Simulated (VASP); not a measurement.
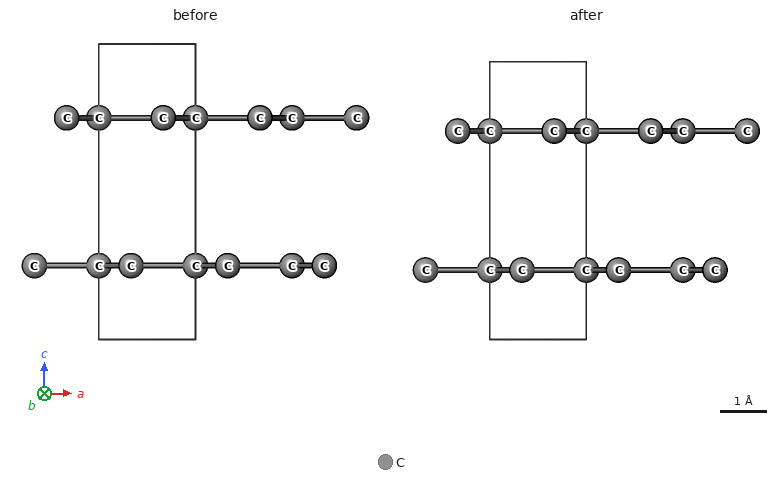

The structure of solid C (set up in P6_3/mmc) before (left) and after (right) a relaxation, at one scale.

Style: ball-and-stick. Shown: the cell of the calculation, repeated 2 × 1 × 1 with one cell outlined, along the b axis.

The run lets cell and atoms move.

Theory: Kohn-Sham DFT of a periodic cell, LDA, VASP PAW LDA potentials, recommended in VASP 6.6.1.

The input:
```
PREC = Accurate
ENCUT = 350
EDIFF = 1E-7
ISMEAR = 0
SIGMA = 0.02
LREAL = F
LASPH = T
NELM = 60
ALGO = Fast
ISIF = 3
LWAVE = F
LCHARG = F
IBRION = 2
NSW = 80
EDIFFG = -0.002
```

Command:
```bash
cat potpaw_LDA.64/C/POTCAR > POTCAR
mpirun -np 1 vasp_std > vasp.out
```

Q: What changed between the two?

A: The atoms keep their places relative to the cell (all moves are under 0.005 Å). The drawn cell changes as follows: a = b 2.442 → 2.439 Å (−0.2 %), c 6.469 → 6.084 Å (−6.0 %); the volume changes by −6.2 %. The space group stays P6_3/mmc (No. 194). After 15 geometry steps the energy has fallen by 11.9 meV per atom. All forces vanish by symmetry, so only the cell relaxes. The pressure goes from −4.42 to −0.01 GPa. It ran on 1 thread of Intel(R) Xeon(R) Platinum 8259CL CPU @ 2.50GHz (Skylake/Cascade Lake) (shared host).

Limits of the set-up: layers or molecules are held without a dispersion correction, so any spacing between them is unreliable.

Timing: the LDA cell relaxation behind this (4 atoms in its input) took 29 s on one MPI rank of Intel Xeon Platinum 8259CL (Skylake/Cascade Lake). The machine was shared with other jobs, which can slow a run.

Checking the settings:

There is a fault in the input of the VASP run above. ENCUT = 350 eV lies below the default cutoff (ENMAX) of the C potential. An incomplete basis shows most in the stress, where it acts as a false pressure (Pulay stress), and so also in a relaxed cell. The usual choice for stresses is about 1.3 times the largest ENMAX.

So the calculation was run again with this line in the INCAR, all else as before:

```
ENCUT = 520
```

|  | first run | second run |
| --- | --- | --- |
| relaxed volume per atom (Å³) | 7.83 | 8.57 |
| relaxed length of the first cell vector (Å) | 2.439 | 2.448 |
| relaxed length of the third cell vector (Å) | 6.084 | 6.610 |

With the change the relaxed volume per atom grows by 0.74 Å³ (9.5 %). As far as this setting goes, the second run's values are the better ones. The other settings and the input cell are as before, and weren't tested. The table's cell vectors are those of the input file, which needn't be the axes named or drawn above.

Both runs used VASP 6.6.1, the later one in a build with local bug fixes that don't change this comparison. The second took 26 s on one core of an Intel Xeon 6975P-C, on a shared host.
